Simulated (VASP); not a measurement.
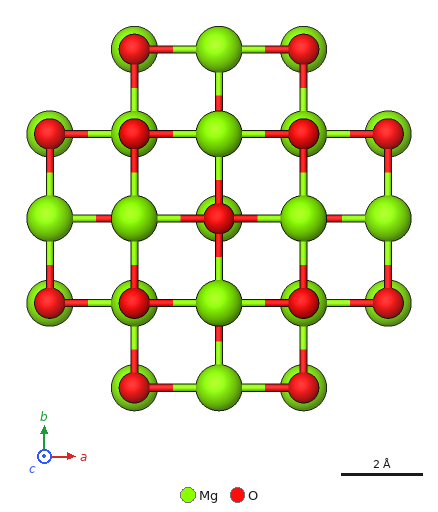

Starting structure of crystalline MgO (set up in Fm-3m). Style: ball-and-stick. Shown: the conventional cell (4 times the calculation's cell), along the c axis. Lengths and directions refer to the drawn axes.

The run lets cell and atoms move.

Theory: Kohn-Sham DFT of a periodic cell, PBE, VASP PAW PBE potentials, recommended in VASP 6.6.1.

The input:
```
SYSTEM = MgO
PREC = Accurate
ENCUT = 200
EDIFF = 1E-7
ISMEAR = 0
SIGMA = 0.02
LREAL = .FALSE.
LASPH = .TRUE.
NELM = 80
ALGO = Fast
ISIF = 3
LWAVE = .FALSE.
LCHARG = .FALSE.
GGA = PE
IBRION = 2
NSW = 80
EDIFFG = -0.002
PSTRESS = 6.1
```

Run as
```bash
cat potpaw_PBE.64/Mg/POTCAR potpaw_PBE.64/O/POTCAR > POTCAR
mpirun -np 1 vasp_std > vasp.out
```

The structure:
```
CELL_PARAMETERS angstrom
0.00000 2.10850 2.10850
2.10850 0.00000 2.10850
2.10850 2.10850 0.00000
ATOMIC_POSITIONS crystal
Mg 0.00000 0.00000 0.00000
O 0.50000 0.50000 0.50000
```

Where does the relaxation end?

Over 23 geometry steps the energy falls by 1639 meV per atom. All forces vanish by symmetry, so only the cell relaxes. The pressure goes from −159.78 to 0.60 GPa. The atoms keep their places relative to the cell (all moves are under 0.005 Å). Cell: a = b = c 4.217 → 3.765 Å (−10.7 %). Volume −28.8 %. Near-neighbour distances that change, for instance: Mg–Mg 2.982 → 2.662 Å, Mg–O 2.108 → 1.883 Å. The space group stays Fm-3m (No. 225). At step 1 the optimiser overshot: the energy rose above the start, and the next steps came back. The volume changes by over a tenth within one run on a fixed set of plane waves, so the end point should be relaxed again from the new cell. It ran on 1 thread of AMD EPYC 7R43 64-Core Processor (Zen 3), with other jobs on the host.

After the run, drawn alike:

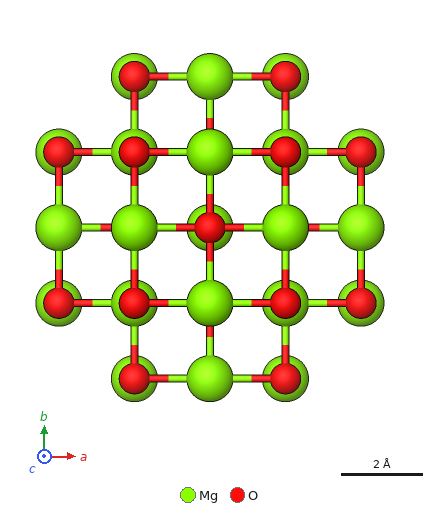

Time and hardware: the PBE cell relaxation behind this (2 atoms in its input) took 72 s on one MPI rank of AMD EPYC 7R43 (Zen 3). The machine was shared, so the time is rough.

A second look at the settings:

There is a fault in the input of the VASP run above. ENCUT = 200 eV lies below the default cutoff (ENMAX) of the O potential. An incomplete basis shows most in the stress, where it acts as a false pressure (Pulay stress), and so also in a relaxed cell. The usual choice for stresses is about 1.3 times the largest ENMAX.

So the calculation was run again with this line in the INCAR, all else as before:

```
ENCUT = 520
```

|  | first run | second run |
| --- | --- | --- |
| relaxed volume per atom (Å³) | 6.67 | 9.54 |
| relaxed length of the first cell vector (Å) | 2.662 | 2.999 |
| gap on the k mesh (eV) | 8.43 | 4.53 |

With the change the relaxed volume per atom grows by 2.87 Å³ (43 %) and the gap falls by 3.90 eV. As far as this setting goes, the second run's values are the better ones. The other settings and the input cell are as before, and weren't tested. The table's cell vectors are those of the input file, which needn't be the axes named or drawn above.

Both runs used VASP 6.6.1, the later one in a build with local bug fixes that don't change this comparison. The second took 17 s on one core of an Intel Xeon Platinum 8259CL, on a shared host.
